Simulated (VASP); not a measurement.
**Geometry relaxation, with input and output: C (part 1 of 3)**

- system: C (4 atoms in the cell)
- method: Kohn-Sham DFT of a periodic cell, PBE with D3(BJ), VASP PAW PBE potentials, recommended, no spin polarisation (VASP 6.6.1)

The structure derives from a Materials Project entry.

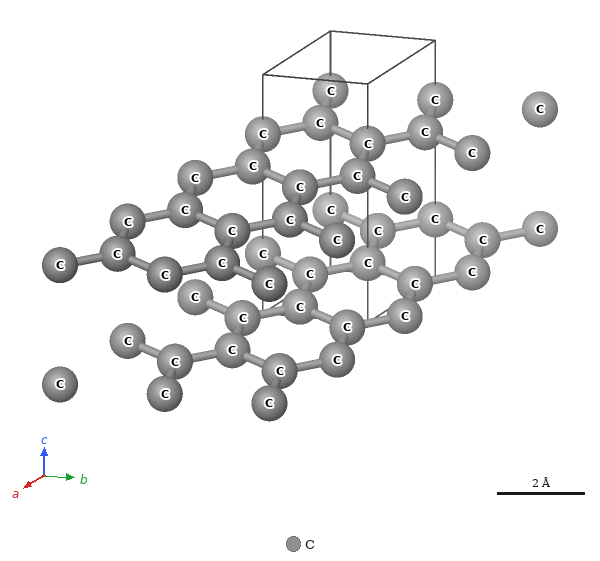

*The input geometry (ball-and-stick view of the cell of the calculation, repeated 4 × 2 × 1, seen at an oblique angle).*

Near neighbours in the crystal (not all of them lie inside the picture): C has 3 C at 1.42 Å.

**Summary**

- outcome: converged
- space group (tolerance 0.01 Å): P6₃/mmc (194)
- electrons treated: 16
- free energy: −37.5916 eV
- dispersion energy: −0.6888 eV
- Fermi energy: 5.480 eV
- gap on the k-point mesh: none (metallic)
- pressure: −0.03 GPa
- final volume: 32.28 Å³
- largest force (length of the vector) at the end: under 0.001 eV/Å
- final cell: a = 2.457 Å, b = 2.457 Å, c = 6.175 Å, α = 90.00°, β = 90.00°, γ = 120.00°
- hardware: 1 thread of Intel Xeon (Granite Rapids), 64 GiB of memory available, shared host
- wall time: 47 s
- peak memory: 0.15 GiB

**Notes**

The volume changed by more than 5 % on the plane waves of the start, so the result carries a basis error; a second relaxation from the end is advised.

**INCAR**
```
SYSTEM = C
PREC = Accurate
ENCUT = 350
EDIFF = 1E-7
ISMEAR = 0
SIGMA = 0.02
LREAL = .False.
LASPH = .True.
NELM = 100
ALGO = Normal
ISIF = 3
LWAVE = .False.
LCHARG = .False.
GGA = PE
IVDW = 12
IBRION = 2
NSW = 80
EDIFFG = -0.002
```

**KPOINTS**
```
regular mesh
0
Gamma
  15 15 4
  0 0 0
```

**POSCAR**
```
C                                       
1.0
    2.4598063080      0.0000000000      0.0000000000
   -1.2299031540      2.1302547514     -0.0000000000
    0.0000000000     -0.0000000000      6.5335417211
  C             
     4
Direct
     0.0000000000000000    0.0000000000000000    0.2500000000000000
     0.0000000000000000    0.0000000000000000    0.7500000000000000
     0.3333333300000021    0.6666666699999979    0.2500000000000000
     0.6666666699999979    0.3333333300000021    0.7500000000000000
```

Launch command:
```bash
mpirun -np 1 vasp_std > vasp.out
```

**OSZICAR**
```
N       E                     dE             d eps       ncg     rms          rms(c)
DAV:   1     0.289925929864E+02    0.28993E+02   -0.68379E+03  2000   0.908E+02
DAV:   2    -0.365721539221E+02   -0.65565E+02   -0.60496E+02  2616   0.201E+02
DAV:   3    -0.391791101388E+02   -0.26070E+01   -0.25908E+01  2516   0.405E+01
DAV:   4    -0.392086636205E+02   -0.29553E-01   -0.29529E-01  2404   0.477E+00
DAV:   5    -0.392093058943E+02   -0.64227E-03   -0.64205E-03  2464   0.673E-01    0.888E+00
DAV:   6    -0.374616496357E+02    0.17477E+01   -0.16836E+00  2228   0.896E+00    0.522E+00
DAV:   7    -0.368971660828E+02    0.56448E+00   -0.18938E+00  2320   0.959E+00    0.141E+00
DAV:   8    -0.369033625097E+02   -0.61964E-02   -0.54169E-02  2220   0.157E+00    0.940E-02
DAV:   9    -0.369033103041E+02    0.52206E-04   -0.10482E-03  2460   0.264E-01    0.504E-02
DAV:  10    -0.369034582138E+02   -0.14791E-03   -0.17064E-04  2372   0.114E-01    0.237E-02
DAV:  11    -0.369034603580E+02   -0.21442E-05   -0.57436E-06  2448   0.195E-02    0.233E-03
DAV:  12    -0.369034601032E+02    0.25481E-06   -0.31076E-07  2408   0.492E-03    0.107E-03
DAV:  13    -0.369034598710E+02    0.23217E-06   -0.80349E-08  1848   0.236E-03    0.194E-04
DAV:  14    -0.369034598789E+02   -0.79076E-08   -0.31588E-09  1516   0.485E-04
   1 F= -.37549173E+02 E0= -.37549079E+02  d E =-.375492E+02
       N       E                     dE             d eps       ncg     rms          rms(c)
DAV:   1    -0.369437316208E+02   -0.40272E-01   -0.13821E+00  2020   0.980E+00    0.909E-01
DAV:   2    -0.369157862047E+02    0.27945E-01   -0.39296E-02  2092   0.148E+00    0.489E-01
DAV:   3    -0.369054145257E+02    0.10372E-01   -0.32244E-02  2188   0.124E+00    0.843E-02
DAV:   4    -0.369054389871E+02   -0.24461E-04   -0.54526E-04  2368   0.182E-01    0.564E-02
DAV:   5    -0.369054254580E+02    0.13529E-04   -0.52293E-05  2268   0.714E-02    0.564E-03
DAV:   6    -0.369054265390E+02   -0.10810E-05   -0.14994E-06  2396   0.994E-03    0.330E-03
DAV:   7    -0.369054276960E+02   -0.11570E-05   -0.31321E-07  2356   0.474E-03    0.933E-04
DAV:   8    -0.369054278906E+02   -0.19462E-06   -0.33477E-08  1568   0.164E-03    0.263E-04
DAV:   9    -0.369054278025E+02    0.88171E-07   -0.21272E-09  1280   0.481E-04
   2 F= -.37564521E+02 E0= -.37564435E+02  d E =-.153480E-01
       N       E                     dE             d eps       ncg     rms          rms(c)
DAV:   1    -0.369068385507E+02   -0.14107E-02   -0.93402E-03  2036   0.802E-01    0.742E-02
DAV:   2    -0.369066505909E+02    0.18796E-03   -0.26067E-04  2112   0.122E-01    0.401E-02
DAV:   3    -0.369065757596E+02    0.74831E-04   -0.22410E-04  2212   0.103E-01    0.711E-03
DAV:   4    -0.369065755646E+02    0.19505E-06   -0.37882E-06  2344   0.151E-02    0.464E-03
DAV:   5    -0.369065750277E+02    0.53682E-06   -0.37506E-07  2272   0.600E-03    0.463E-04
DAV:   6    -0.369065749991E+02    0.28693E-07   -0.74527E-09  1304   0.752E-04
   3 F= -.37564634E+02 E0= -.37564547E+02  d E =-.154604E-01
       N       E                     dE             d eps       ncg     rms          rms(c)
DAV:   1    -0.369216475237E+02   -0.15072E-01   -0.43972E-01  1944   0.546E+00    0.428E-01
DAV:   2    -0.369136586499E+02    0.79889E-02   -0.10321E-02  2136   0.776E-01    0.233E-01
DAV:   3    -0.369102942808E+02    0.33644E-02   -0.10520E-02  2284   0.710E-01    0.610E-02
DAV:   4    -0.369102985883E+02   -0.43075E-05   -0.18566E-04  2260   0.108E-01    0.527E-02
DAV:   5    -0.369102792450E+02    0.19343E-04   -0.47449E-05  2304   0.601E-02    0.874E-03
DAV:   6    -0.369102802074E+02   -0.96237E-06   -0.29830E-06  2368   0.135E-02    0.881E-03
DAV:   7    -0.369102833977E+02   -0.31903E-05   -0.53792E-07  2300   0.701E-03    0.126E-03
DAV:   8    -0.369102835813E+02   -0.18363E-06   -0.39877E-07  2204   0.451E-03    0.261E-03
DAV:   9    -0.369102829640E+02    0.61726E-06   -0.27263E-08  1256   0.143E-03    0.341E-04
DAV:  10    -0.369102828631E+02    0.10096E-06   -0.30560E-09  1144   0.519E-04    0.749E-05
DAV:  11    -0.369102828816E+02   -0.18492E-07   -0.22864E-10  1120   0.139E-04
   4 F= -.37575143E+02 E0= -.37575060E+02  d E =-.105092E-01
       N       E                     dE             d eps       ncg     rms          rms(c)
DAV:   1    -0.370079776849E+02   -0.97695E-01   -0.40685E+00  1944   0.168E+01    0.131E+00
DAV:   2    -0.369359267890E+02    0.72051E-01   -0.94919E-02  2144   0.235E+00    0.709E-01
DAV:   3    -0.369058875939E+02    0.30039E-01   -0.92546E-02  2276   0.212E+00    0.181E-01
DAV:   4    -0.369058655454E+02    0.22048E-04   -0.16765E-03  2252   0.320E-01    0.131E-01
DAV:   5    -0.369057703125E+02    0.95233E-04   -0.30939E-04  2308   0.160E-01    0.172E-02
DAV:   6    -0.369057713991E+02   -0.10866E-05   -0.37789E-06  2372   0.172E-02    0.107E-02
DAV:   7    -0.369057773121E+02   -0.59129E-05   -0.36791E-06  2220   0.174E-02    0.256E-03
DAV:   8    -0.369057768798E+02    0.43231E-06   -0.14764E-07  1948   0.303E-03    0.198E-03
DAV:   9    -0.369057763426E+02    0.53719E-06   -0.18174E-08  1336   0.122E-03    0.124E-04
DAV:  10    -0.369057763358E+02    0.67271E-08   -0.10341E-09  1232   0.342E-04
   5 F= -.37591268E+02 E0= -.37591192E+02  d E =-.266347E-01
       N       E                     dE             d eps       ncg     rms          rms(c)
DAV:   1    -0.369057057304E+02    0.70612E-04   -0.12460E-01  1944   0.291E+00    0.228E-01
DAV:   2    -0.369034753185E+02    0.22304E-02   -0.28343E-03  2120   0.410E-01    0.124E-01
DAV:   3    -0.369025413711E+02    0.93395E-03   -0.29197E-03  2280   0.375E-01    0.325E-02
DAV:   4    -0.369025425196E+02   -0.11484E-05   -0.47448E-05  2268   0.555E-02    0.278E-02
DAV:   5    -0.369025359096E+02    0.66099E-05   -0.14493E-05  2244   0.327E-02    0.456E-03
DAV:   6    -0.369025362540E+02   -0.34437E-06   -0.40287E-07  2356   0.525E-03    0.392E-03
DAV:   7    -0.369025375979E+02   -0.13439E-05   -0.14411E-07  2076   0.355E-03    0.116E-03
DAV:   8    -0.369025377833E+02   -0.18546E-06   -0.13276E-07  1344   0.268E-03    0.876E-04
DAV:   9    -0.369025375831E+02    0.20027E-06   -0.84554E-09  1116   0.993E-04    0.337E-04
DAV:  10    -0.369025375170E+02    0.66055E-07   -0.61264E-10  1088   0.277E-04
   6 F= -.37591612E+02 E0= -.37591536E+02  d E =-.269780E-01
       N       E                     dE             d eps       ncg     rms          rms(c)
DAV:   1    -0.369032542953E+02   -0.71671E-03   -0.38201E-03  1952   0.508E-01    0.398E-02
DAV:   2    -0.369031863320E+02    0.67963E-04   -0.86645E-05  2136   0.719E-02    0.217E-02
DAV:   3    -0.369031576431E+02    0.28689E-04   -0.90217E-05  2308   0.660E-02    0.572E-03
DAV:   4    -0.369031574547E+02    0.18842E-06   -0.14720E-06  2276   0.977E-03    0.503E-03
DAV:   5    -0.369031576784E+02   -0.22368E-06   -0.45122E-07  2196   0.572E-03    0.815E-04
DAV:   6    -0.369031576350E+02    0.43331E-07   -0.18308E-08  1212   0.116E-03
   7 F= -.37591607E+02 E0= -.37591531E+02  d E =-.269733E-01
       N       E                     dE             d eps       ncg     rms          rms(c)
DAV:   1    -0.369034520032E+02   -0.29432E-03   -0.56602E-04  2024   0.199E-01    0.187E-02
DAV:   2    -0.369034411688E+02    0.10834E-04   -0.15589E-05  2060   0.300E-02    0.100E-02
DAV:   3    -0.369034360906E+02    0.50782E-05   -0.13203E-05  2212   0.251E-02    0.173E-03
DAV:   4    -0.369034360085E+02    0.82043E-07   -0.20105E-07  1988   0.356E-03
   8 F= -.37591607E+02 E0= -.37591531E+02  d E =-.100754E-06
       N       E                     dE             d eps       ncg     rms          rms(c)
DAV:   1    -0.369033084634E+02    0.12763E-03   -0.12685E-04  2024   0.941E-02    0.868E-03
DAV:   2    -0.369033056401E+02    0.28233E-05   -0.34355E-06  2084   0.141E-02    0.467E-03
DAV:   3    -0.369033050702E+02    0.56989E-06   -0.28941E-06  2244   0.118E-02    0.820E-04
DAV:   4    -0.369033051103E+02   -0.40082E-07   -0.43161E-08  1476   0.167E-03
   9 F= -.37591609E+02 E0= -.37591533E+02  d E =-.184451E-05
       N       E                     dE             d eps       ncg     rms          rms(c)
DAV:   1    -0.369032074166E+02    0.97654E-04   -0.14336E-04  1944   0.102E-01    0.730E-03
DAV:   2    -0.369032051699E+02    0.22467E-05   -0.29915E-06  2372   0.133E-02    0.421E-03
DAV:   3    -0.369032039232E+02    0.12467E-05   -0.30855E-06  2284   0.123E-02    0.110E-03
DAV:   4    -0.369032039616E+02   -0.38420E-07   -0.98689E-08  1548   0.238E-03
  10 F= -.37591612E+02 E0= -.37591537E+02  d E =-.379664E-05
       N       E                     dE             d eps       ncg     rms          rms(c)
DAV:   1    -0.369030886641E+02    0.11526E-03   -0.18875E-04  1944   0.117E-01    0.839E-03
DAV:   2    -0.369030856904E+02    0.29737E-05   -0.39376E-06  2388   0.152E-02    0.483E-03
DAV:   3    -0.369030840750E+02    0.16154E-05   -0.40752E-06  2284   0.141E-02    0.126E-03
DAV:   4    -0.369030841189E+02   -0.43893E-07   -0.13239E-07  1708   0.275E-03
  11 F= -.37591613E+02 E0= -.37591538E+02  d E =-.480449E-05
       N       E                     dE             d eps       ncg     rms          rms(c)
DAV:   1    -0.369029497442E+02    0.13433E-03   -0.16515E-04  1968   0.105E-01    0.881E-03
DAV:   2    -0.369029463489E+02    0.33954E-05   -0.40176E-06  2052   0.155E-02    0.471E-03
DAV:   3    -0.369029452176E+02    0.11313E-05   -0.39839E-06  2268   0.138E-02    0.112E-03
DAV:   4    -0.369029452580E+02   -0.40449E-07   -0.63005E-08  1532   0.202E-03
  12 F= -.37591613E+02 E0= -.37591537E+02  d E =0.270312E-06
       N       E                     dE             d eps       ncg     rms          rms(c)
DAV:   1    -0.369028261027E+02    0.11911E-03   -0.12955E-04  1968   0.928E-02    0.776E-03
DAV:   2    -0.369028234574E+02    0.26453E-05   -0.31449E-06  2064   0.137E-02    0.416E-03
DAV:   3    -0.369028226079E+02    0.84949E-06   -0.30895E-06  2260   0.122E-02    0.987E-04
DAV:   4    -0.369028226435E+02   -0.35591E-07   -0.48763E-08  1428   0.178E-03
  13 F= -.37591614E+02 E0= -.37591538E+02  d E =-.432458E-06
```

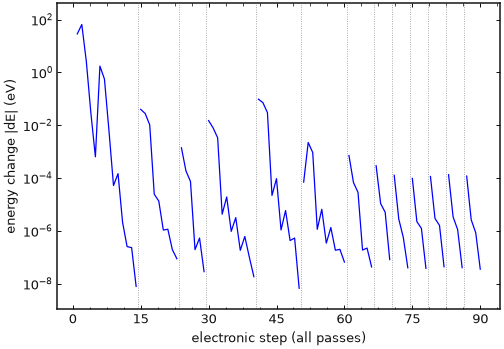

*Convergence of the self-consistent field: energy change |dE| against the electronic step. Each stretch between dotted lines is the SCF of one geometry step of a relaxation.*

The 13 ionic steps take 4 to 14 electronic steps each. The density is held fixed in the first few steps, and dE rises again when its update begins.

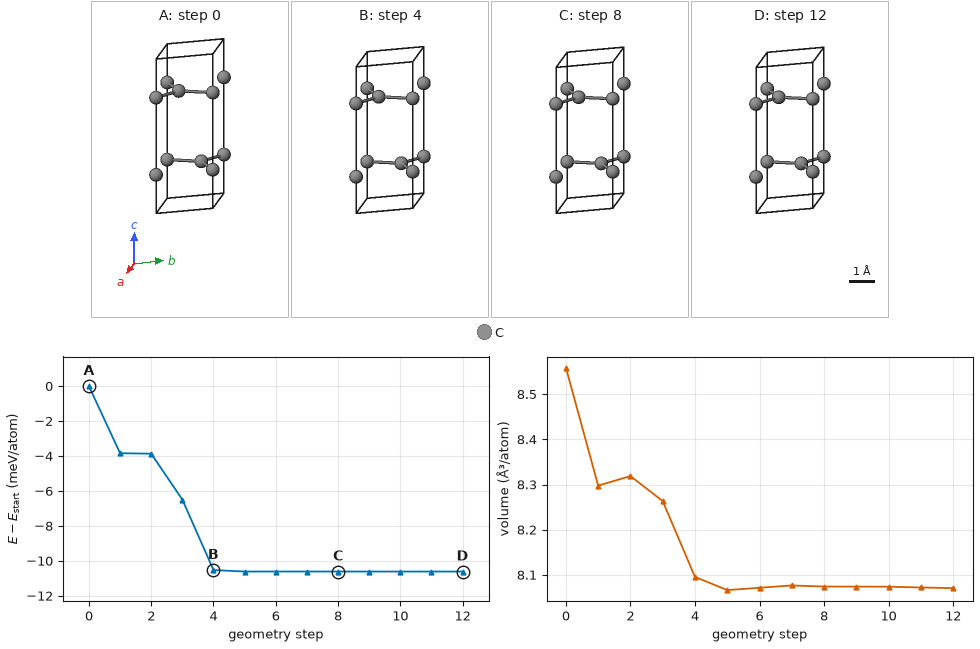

*Frames of the relaxation (ball-and-stick view of the cell of the calculation, seen slightly off an axis) above the curves, on which the letters mark them (steps are counted from 0).*

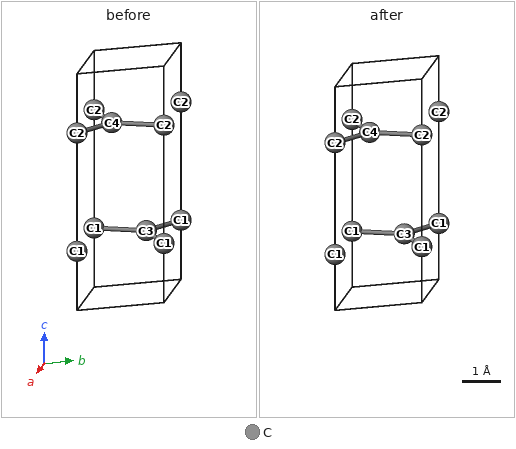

*Before (left) and after (right) the relaxation, at one scale (ball-and-stick view of the cell of the calculation, seen slightly off an axis).*

No atom moves by more than 0.005 Å relative to the cell. Cell: a = b 2.460 → 2.457 Å (−0.1 %), c 6.534 → 6.175 Å (−5.5 %). Volume −5.7 %. The space group stays P6_3/mmc (No. 194). The energy falls by 10.6 meV per atom in 12 geometry steps. All forces vanish by symmetry, so only the cell relaxes. (Atoms are counted from 1 in the order of the input.)

**Parts of OUTCAR**
```
SYSTEM = C
   PREC = Accurate
   ENCUT = 350
   EDIFF = 1E-7
   ISMEAR = 0
   LREAL = .False.
   LASPH = .True.
   NELM = 100
   ISIF = 3
   GGA = PE
   IVDW = 12
   IBRION = 2
   NSW = 80
   EDIFFG = -0.002
 IVDW          = 12
 VDW_S6        =  1.00000000  s6, scaling of the dipole-dipole dispersion
 VDW_S8        =  0.78750002  s8, scaling of the dipole-quadrupole dispersion
 VDW_A1        =  0.42890000  a1, scaling of the critical radii
 VDW_A2        =  4.44070005  a2, offset of the critical radii
 VDW_RADIUS    = 50.20216178  two-body interaction cutoff (in Angstroms)
 VDW_CNRADIUS  = 21.16708996  CN, coordination number cutoff (in Angstroms)

 ion  position               nearest neighbor table
   1  0.000  0.000  0.250-   3 1.42   3 1.42   3 1.42
   2  0.000  0.000  0.750-   4 1.42   4 1.42   4 1.42
   3  0.333  0.667  0.250-   1 1.42   1 1.42   1 1.42
   4  0.667  0.333  0.750-   2 1.42   2 1.42   2 1.42

  LATTYP: Found a hexagonal cell.
 ALAT       =     2.4598063080
 C/A-ratio  =     2.6561204026

  Lattice vectors:

 A1 = (   2.4598063080,   0.0000000000,   0.0000000000)
 A2 = (  -1.2299031540,   2.1302547514,   0.0000000000)
 A3 = (   0.0000000000,   0.0000000000,   6.5335417211)

Analysis of symmetry for initial positions (statically):
=====================================================================
 Subroutine PRICEL returns:
 Original cell was already a primitive cell.

 Routine SETGRP: Setting up the symmetry group for a
 hexagonal supercell.

 Subroutine GETGRP returns: Found 24 space group operations
 (whereof 12 operations were pure point group operations)
 out of a pool of 24 trial point group operations.

The static configuration has the point symmetry D_3d.
 The point group associated with its full space group is D_6h.
```

(Continued in part 2 of 3.)

Follow-up:

There is a fault in the input of the VASP run above. ENCUT = 350 eV lies below the default cutoff (ENMAX) of the C potential. An incomplete basis shows most in the stress, where it acts as a false pressure (Pulay stress), and so also in a relaxed cell. The usual choice for stresses is about 1.3 times the largest ENMAX.

The run was repeated with this line in the INCAR, and nothing else changed:

```
ENCUT = 520
```

|  | first run | second run |
| --- | --- | --- |
| relaxed volume per atom (Å³) | 8.07 | 8.84 |
| relaxed length of the first cell vector (Å) | 2.457 | 2.466 |
| relaxed length of the third cell vector (Å) | 6.175 | 6.712 |

With the change the relaxed volume per atom grows by 0.77 Å³ (9.5 %). As far as this setting goes, the second run's values are the better ones. The other settings and the input cell are as before, and weren't tested.

Both runs used VASP 6.6.1, the later one in a build with local bug fixes that don't change this comparison. The second took 91 s on one core of an Intel Xeon Platinum 8375C, on a shared host.
